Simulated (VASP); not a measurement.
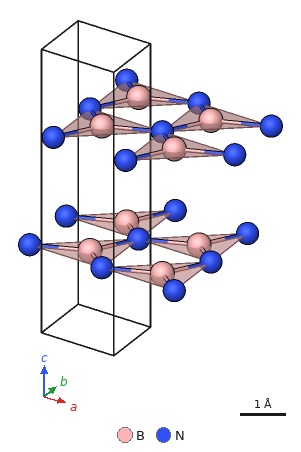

Crystalline BN (set up in P6_3/mmc), before the relaxation. The picture is a polyhedral view of the cell of the calculation, repeated 2 × 2 × 1 with one cell outlined, seen slightly off an axis.

The run lets cell and atoms move.

Theory: Kohn-Sham DFT of a periodic cell, PBE with D3(BJ), VASP PAW PBE potentials, recommended in VASP.

Input file:
```
  PREC = Accurate
  ENCUT = 350
  EDIFF = 1E-7
  ISMEAR = 0
  SIGMA = 0.02
  LREAL = F
  LASPH = T
  NELM = 100
  ALGO = Fast
  ISIF = 3
  LWAVE = F
  LCHARG = F
  GGA = PE
  IVDW = 12
  IBRION = 2
  NSW = 80
  EDIFFG = -0.002
```

Launched with:
```bash
cat potpaw_PBE.64/B/POTCAR potpaw_PBE.64/N/POTCAR > POTCAR
mpirun -np 1 vasp_std > vasp.out
```

The structure:
```
B N
1.0
     2.49824    0.00000    0.00000
    -1.24912    2.16354    0.00000
     0.00000    0.00000    6.63570
B N
2 2
Cartesian
  0.0000 1.4424 1.6589
  1.2491 0.7212 4.9768
  0.0000 1.4424 4.9768
  1.2491 0.7212 1.6589
```

Question: Where does the relaxation end?

Answer: No atom moves by more than 0.005 Å relative to the cell. The drawn cell changes as follows: a = b 2.498 → 2.489 Å (−0.4 %), c 6.636 → 5.972 Å (−10.0 %); the volume changes by −10.7 %. Among the contacts that change: B–N 1.442 → 1.437 Å. The space group stays P6_3/mmc (No. 194). Over 11 geometry steps the energy falls by 37.3 meV per atom. All forces vanish by symmetry, so only the cell relaxes. The pressure goes from −8.50 to 0.01 GPa. The volume changes by over a tenth within one run on a fixed set of plane waves, so the end point should be relaxed again from the new cell.

Step by step:

```
step  E − E(0), meV/atom  pressure, GPa  volume, Å³/atom
   0                0.00          -8.50            8.967
   1              -10.29           8.74            8.363
   2              -12.83           3.11            8.544
   3              -26.93           1.94            8.361
   4              -36.64           0.32            8.107
   5              -37.32          -0.23            8.019
   6              -37.31          -0.28            8.008
   7              -37.31           0.40            7.998
   8              -37.32           0.07            8.003
   9              -37.32           0.06            8.003
  10              -37.32           0.05            8.005
  11              -37.33           0.01            8.010
```

After the run, drawn alike:

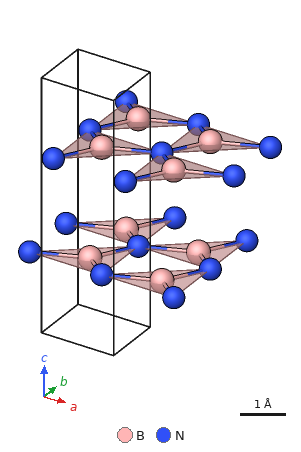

Run time: the PBE+D3(BJ) cell relaxation behind this (4 atoms in its input) took 58 s of wall time on one MPI rank of Intel Xeon 6975P-C (Granite Rapids). The host was shared with other jobs.

A closer look at the VASP input:

There is a fault in the input of the VASP run above. ENCUT = 350 eV lies below the default cutoff (ENMAX) of the N potential. An incomplete basis shows most in the stress, where it acts as a false pressure (Pulay stress), and so also in a relaxed cell. The usual choice for stresses is about 1.3 times the largest ENMAX.

The run was repeated with this line in the INCAR, and nothing else changed:

```
ENCUT = 520
```

|  | first run | second run |
| --- | --- | --- |
| relaxed volume per atom (Å³) | 8.01 | 8.96 |
| relaxed length of the first cell vector (Å) | 2.489 | 2.507 |
| relaxed length of the third cell vector (Å) | 5.972 | 6.586 |
| gap on the k mesh (eV) | 4.20 | 4.27 |

With the change the relaxed volume per atom grows by 0.95 Å³ (12 %) and the gap rises by 0.07 eV. As far as this setting goes, the second run's values are the better ones. The other settings and the input cell are as before, and weren't tested. The table's cell vectors are those of the input file, which needn't be the axes named or drawn above.

Both runs used VASP 6.6.1, the later one in a build with local bug fixes that don't change this comparison. The second took 138 s on one core of an Intel Xeon 6975P-C, on a shared host.
